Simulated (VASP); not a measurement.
## AlN: geometry relaxation (part 2 of 3)

The same run, continued: AlN (4 atoms in the cell); Kohn-Sham DFT of a periodic cell, LDA, VASP PAW LDA potentials, recommended, no spin polarisation (VASP 6.6.1); cutoff 350 eV, 6×6×4 k-mesh, Gaussian smearing of 0.02 eV. The structure derives from an entry of the Crystallography Open Database.

Geometry of the input (Å; fractional positions):
```
3.1130  0.0000  0.0000
-1.5565  2.6959  0.0000
0.0000  0.0000  4.9810
Al 0.3333  0.6667  0.0000
Al 0.6667  0.3333  0.5000
N  0.3333  0.6667  0.3800
N  0.6667  0.3333  0.8800
```

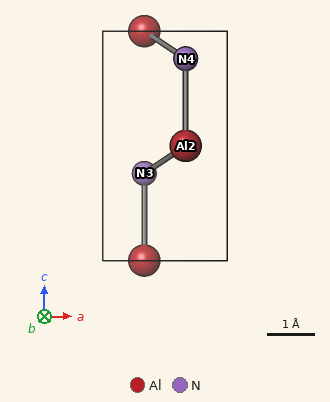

The starting structure (ball-and-stick view of the cell of the calculation, along the b axis; atoms are numbered from 1 in the order of the input). An atom can appear more than once, as a periodic image.

### Parts of OUTCAR, continued
```
 Following reciprocal coordinates:
            Coordinates               Weight
  0.000000  0.000000  0.000000      1.000000
  0.166667  0.000000  0.000000      6.000000
  0.333333  0.000000  0.000000      6.000000
  0.500000  0.000000  0.000000      3.000000
  0.166667  0.166667  0.000000      6.000000
  0.333333  0.166667  0.000000     12.000000
  0.333333  0.333333  0.000000      2.000000
  0.000000  0.000000  0.250000      2.000000
  0.166667  0.000000  0.250000     12.000000
  0.333333  0.000000  0.250000     12.000000
  0.500000  0.000000  0.250000      6.000000
  0.166667  0.166667  0.250000     12.000000
  0.333333  0.166667  0.250000     24.000000
  0.333333  0.333333  0.250000      4.000000
  0.000000  0.000000  0.500000      1.000000
  0.166667  0.000000  0.500000      6.000000
  0.333333  0.000000  0.500000      6.000000
  0.500000  0.000000  0.500000      3.000000
  0.166667  0.166667  0.500000      6.000000
  0.333333  0.166667  0.500000     12.000000
  0.333333  0.333333  0.500000      2.000000
   k-points           NKPTS =     21   k-points in BZ     NKDIM =     21   number of bands    NBANDS=     12
   number of dos      NEDOS =    301   number of ions     NIONS =      4
   total plane-waves  NPLWV =  12000
   dimension x,y,z NGX =    20 NGY =   20 NGZ =   30
   dimension x,y,z NGXF=    40 NGYF=   40 NGZF=   60
   ions per type =               2   2
   NGX,Y,Z   is equivalent  to a cutoff of  10.68, 10.68, 10.01 a.u.
   NGXF,Y,Z  is equivalent  to a cutoff of  21.36, 21.36, 20.03 a.u.
 SYSTEM =  AlN
   PREC   = accura    normal or accurate (medium, high low for compatibility)
   ISTART =      0    job   : 0-new  1-cont  2-samecut
   ICHARG =      2    charge: 1-file 2-atom 10-const
   ISPIN  =      1    spin polarized calculation?
   LNONCOLLINEAR =      F non collinear calculations
   LSORBIT =      F    spin-orbit coupling
   LASPH  =      T    aspherical Exc in radial PAW
   ENCUT  =  350.0 eV  25.72 Ry    5.07 a.u.   4.75  4.75  7.60*2*pi/ulx,y,z
   NELM   =    100;   NELMIN=  2; NELMDL= -5     # of ELM steps
   EDIFF  = 0.1E-06   stopping-criterion for ELM
   LREAL  =      F    real-space projection
   EDIFFG = -.2E-02   stopping-criterion for IOM
   NSW    =     80    number of steps for IOM
   IBRION =      2    ionic relax: 0-MD 1-quasi-New 2-CG
   NFREE  =      1    steps in history (QN), initial steepest desc. (CG)
   ISIF   =      3    stress and relaxation
   ISYM   =      2    0-nonsym 1-usesym 2-fastsym
   POTIM  = 0.5000    time-step for ionic-motion
   TEBEG  =    0.0;   TEEND  =   0.0 temperature during run
   PSTRESS=    0.0 pullay stress
   NELECT =      16.0000    total number of electrons
   NUPDOWN=      -1.0000    fix difference up-down
   EMIN   =  10.00;   EMAX   =-10.00  energy-range for DOS
   EFERMI =   0.00;   METHOD = LEGACY
   ISMEAR =     0;   SIGMA  =   0.02  broadening in eV -4-tet -1-fermi 0-gaus
   EFERMI_NEDOS =   21; number of points for ismear=-14 and -15
   IALGO  =     38    algorithm
   IMIX   =      4    mixing-type and parameters
     AMIX     =   0.40;   BMIX     =  1.00
     AMIX_MAG =   1.60;   BMIX_MAG =  1.00
  volume/ion in A,a.u.               =      10.45        70.52
  Fermi-wavevector in a.u.,A,eV,Ry     =   1.188629  2.246183 19.222843  1.412839
  Thomas-Fermi vector in A             =   2.324754
   LORBIT       =      0    0 simple, 1 ext, 2 COOP (PROOUT), +10 PAW based schemes
   GGA     = CA    functional components
   LHFCALC =     F    Hartree Fock is set to
   AEXX    =    0.0000 exact exchange contribution
   IVDW    =     0    specifies the selected vdW correction
   LEPSILON=     F    determine dielectric tensor
   LRPA    =     F    only Hartree local field effects (RPA)
 conjugate gradient relaxation of ions
 non-spin polarized calculation
 Gauss-broadening in eV      SIGMA  =   0.02
  energy-cutoff  :      350.00
  volume of cell :       41.80
 maximum number of plane-waves:       640
 NGX is ok and might be reduce to    20
   NGX =  9   NGY =  9   NGZ = 15

--------------------------------------- Ionic step        1  -------------------------------------------

 number of electron      15.9999998 magnetization

 Free energy of the ion-electron system (eV)
  ---------------------------------------------------
  ext. energy  EPLUGINS =         0.00000000
  ---------------------------------------------------
  free energy    TOTEN  =       -32.81284828 eV

  energy without entropy =      -32.81284828  energy(sigma->0) =      -32.81284828

------------------------ aborting loop because EDIFF is reached ----------------------------------------

  FORCE on cell =-STRESS in cart. coord.  units (eV):
  Direction    XX          YY          ZZ          XY          YZ          ZX
  --------------------------------------------------------------------------------------
  -------------------------------------------------------------------------------------
  Total       -3.6792900     -3.6792900     -3.2261841      0.0000000     -0.0000000      0.0000000
  in kB     -141.0162586   -141.0162584   -123.6500543      0.0000000     -0.0000000      0.0000000
  external PRESSURE =    -135.2275238 kB  Pullay stress =       0.0000000 kB

 VOLUME and BASIS-vectors are now :
 -----------------------------------------------------------------------------
  energy-cutoff  :      350.00
  volume of cell :       41.80
      direct lattice vectors                 reciprocal lattice vectors
     3.113000000  0.000000000  0.000000000     0.321233537  0.185464269  0.000000000
    -1.556500000  2.695937080  0.000000000     0.000000000  0.370928538  0.000000000
     0.000000000  0.000000000  4.981000000     0.000000000  0.000000000  0.200762899

 POSITION                                       TOTAL-FORCE (eV/Angst)
 -----------------------------------------------------------------------------------
     -0.00000      1.79729      0.00000        -0.000000      0.000000     -0.121826
      1.55650      0.89865      2.49050        -0.000000     -0.000000     -0.121826
     -0.00000      1.79729      1.89278         0.000000      0.000000      0.121826
      1.55650      0.89865      4.38328        -0.000000      0.000000      0.121826
 -----------------------------------------------------------------------------------
    total drift:                               -0.000008      0.000005      0.000675

  FREE ENERGIE OF THE ION-ELECTRON SYSTEM (eV)
  ---------------------------------------------------
  free  energy   TOTEN  =       -32.8128482809 eV

  energy  without entropy=      -32.8128482809  energy(sigma->0) =      -32.81284828

--------------------------------------- Ionic step        2  -------------------------------------------

 number of electron      16.0000004 magnetization

------------------------ aborting loop because EDIFF is reached ----------------------------------------

  FORCE on cell =-STRESS in cart. coord.  units (eV):
  Direction    XX          YY          ZZ          XY          YZ          ZX
  --------------------------------------------------------------------------------------
  -------------------------------------------------------------------------------------
  Total        5.7549162      5.7549162      4.4119823      0.0000000      0.0000000     -0.0000000
  in kB      251.3071126    251.3071122    192.6635403      0.0000000      0.0000000     -0.0000000
  external PRESSURE =     231.7592550 kB  Pullay stress =       0.0000000 kB

 VOLUME and BASIS-vectors are now :
 -----------------------------------------------------------------------------
  energy-cutoff  :      350.00
  volume of cell :       36.69
      direct lattice vectors                 reciprocal lattice vectors
     2.974861625  0.000000000  0.000000000     0.336150089  0.194076344  0.000000000
    -1.487430813  2.576305738  0.000000000     0.000000000  0.388152689  0.000000000
     0.000000000 -0.000000000  4.787189685     0.000000000  0.000000000  0.208890824

 POSITION                                       TOTAL-FORCE (eV/Angst)
 -----------------------------------------------------------------------------------
     -0.00000      1.71754      4.78154         0.000000     -0.000000      0.086321
      1.48743      0.85877      2.38795        -0.000000     -0.000000      0.086321
     -0.00000      1.71754      1.82478        -0.000000      0.000000     -0.086321
      1.48743      0.85877      4.21838         0.000000      0.000000     -0.086321
 -----------------------------------------------------------------------------------
    total drift:                               -0.000008      0.000005     -0.000367

  FREE ENERGIE OF THE ION-ELECTRON SYSTEM (eV)
  ---------------------------------------------------
  free  energy   TOTEN  =       -32.7122212222 eV

  energy  without entropy=      -32.7122212222  energy(sigma->0) =      -32.71222122

--------------------------------------- Ionic step        3  -------------------------------------------

 number of electron      16.0000001 magnetization

------------------------ aborting loop because EDIFF is reached ----------------------------------------

  FORCE on cell =-STRESS in cart. coord.  units (eV):
  Direction    XX          YY          ZZ          XY          YZ          ZX
  --------------------------------------------------------------------------------------
  -------------------------------------------------------------------------------------
  Total       -0.0108280     -0.0108280     -0.1674336      0.0000000      0.0000000      0.0000000
  in kB       -0.4379283     -0.4379283     -6.7716797      0.0000000      0.0000000      0.0000000
  external PRESSURE =      -2.5491787 kB  Pullay stress =       0.0000000 kB

 VOLUME and BASIS-vectors are now :
 -----------------------------------------------------------------------------
  energy-cutoff  :      350.00
  volume of cell :       39.61
      direct lattice vectors                 reciprocal lattice vectors
     3.055344481  0.000000000  0.000000000     0.327295337  0.188964051  0.000000000
    -1.527672240  2.646005936  0.000000000     0.000000000  0.377928102  0.000000000
     0.000000000 -0.000000000  4.900108398     0.000000000  0.000000000  0.204077118

 POSITION                                       TOTAL-FORCE (eV/Angst)
 -----------------------------------------------------------------------------------
     -0.00000      1.76400      4.89783         0.000000      0.000000     -0.061664
      1.52767      0.88200      2.44778         0.000000      0.000000     -0.061664
     -0.00000      1.76400      1.86432        -0.000000     -0.000000      0.061664
      1.52767      0.88200      4.31437         0.000000     -0.000000      0.061664
 -----------------------------------------------------------------------------------
    total drift:                               -0.000008      0.000005      0.000847

  FREE ENERGIE OF THE ION-ELECTRON SYSTEM (eV)
  ---------------------------------------------------
  free  energy   TOTEN  =       -32.9115999210 eV

  energy  without entropy=      -32.9115999210  energy(sigma->0) =      -32.91159992

--------------------------------------- Ionic step        4  -------------------------------------------

 number of electron      16.0000001 magnetization

------------------------ aborting loop because EDIFF is reached ----------------------------------------

  FORCE on cell =-STRESS in cart. coord.  units (eV):
  Direction    XX          YY          ZZ          XY          YZ          ZX
  --------------------------------------------------------------------------------------
  -------------------------------------------------------------------------------------
  Total        0.0645020      0.0645020     -0.1060249      0.0000000      0.0000000     -0.0000000
  in kB        2.6115519      2.6115518     -4.2927262      0.0000000      0.0000000     -0.0000000
  external PRESSURE =       0.3101258 kB  Pullay stress =       0.0000000 kB

 VOLUME and BASIS-vectors are now :
 -----------------------------------------------------------------------------
  energy-cutoff  :      350.00
  volume of cell :       39.57
      direct lattice vectors                 reciprocal lattice vectors
     3.054191369  0.000000000  0.000000000     0.327418907  0.189035394  0.000000000
    -1.527095685  2.645007312  0.000000000     0.000000000  0.378070788  0.000000000
     0.000000000 -0.000000000  4.898490565     0.000000000  0.000000000  0.204144519

 POSITION                                       TOTAL-FORCE (eV/Angst)
 -----------------------------------------------------------------------------------
     -0.00000      1.76334      4.89617        -0.000000      0.000000     -0.059997
      1.52710      0.88167      2.44692        -0.000000      0.000000     -0.059997
     -0.00000      1.76334      1.86375         0.000000     -0.000000      0.059997
      1.52710      0.88167      4.31300        -0.000000     -0.000000      0.059997
 -----------------------------------------------------------------------------------
    total drift:                               -0.000008      0.000005      0.000610

  FREE ENERGIE OF THE ION-ELECTRON SYSTEM (eV)
  ---------------------------------------------------
  free  energy   TOTEN  =       -32.9116376604 eV

  energy  without entropy=      -32.9116376604  energy(sigma->0) =      -32.91163766

--------------------------------------- Ionic step        5  -------------------------------------------

 number of electron      16.0000002 magnetization

------------------------ aborting loop because EDIFF is reached ----------------------------------------
```

(Continued in part 3 of 3.)

The LDA cell relaxation behind this (4 atoms in its input) took 14 s of wall time on 4 MPI ranks of Intel Xeon Platinum 8375C (Ice Lake). Command: `mpirun -np 4 vasp_std > vasp.out`. The host was shared, so the time is rough.

A second look at the settings:

A setting needs another look in the VASP run above. ENCUT = 350 eV lies below the default cutoff (ENMAX) of the N potential. An incomplete basis shows most in the stress, where it acts as a false pressure (Pulay stress), and so also in a relaxed cell. The usual choice for stresses is about 1.3 times the largest ENMAX.

So the calculation was run again with this line in the INCAR, all else as before:

```
ENCUT = 520
```

|  | first run | second run |
| --- | --- | --- |
| relaxed volume per atom (Å³) | 9.89 | 10.24 |
| relaxed length of the first cell vector (Å) | 3.058 | 3.092 |
| relaxed length of the third cell vector (Å) | 4.884 | 4.948 |
| gap on the k mesh (eV) | 4.68 | 4.40 |

With the change the relaxed volume per atom grows by 0.35 Å³ (3.5 %) and the gap falls by 0.28 eV. As far as this setting goes, the second run's values are the better ones. The other settings and the input cell are as before, and weren't tested.

Both runs used VASP 6.6.1, the later one in a build with local bug fixes that don't change this comparison. The second took 19 s on one core of an Intel Xeon 6975P-C, on a shared host.
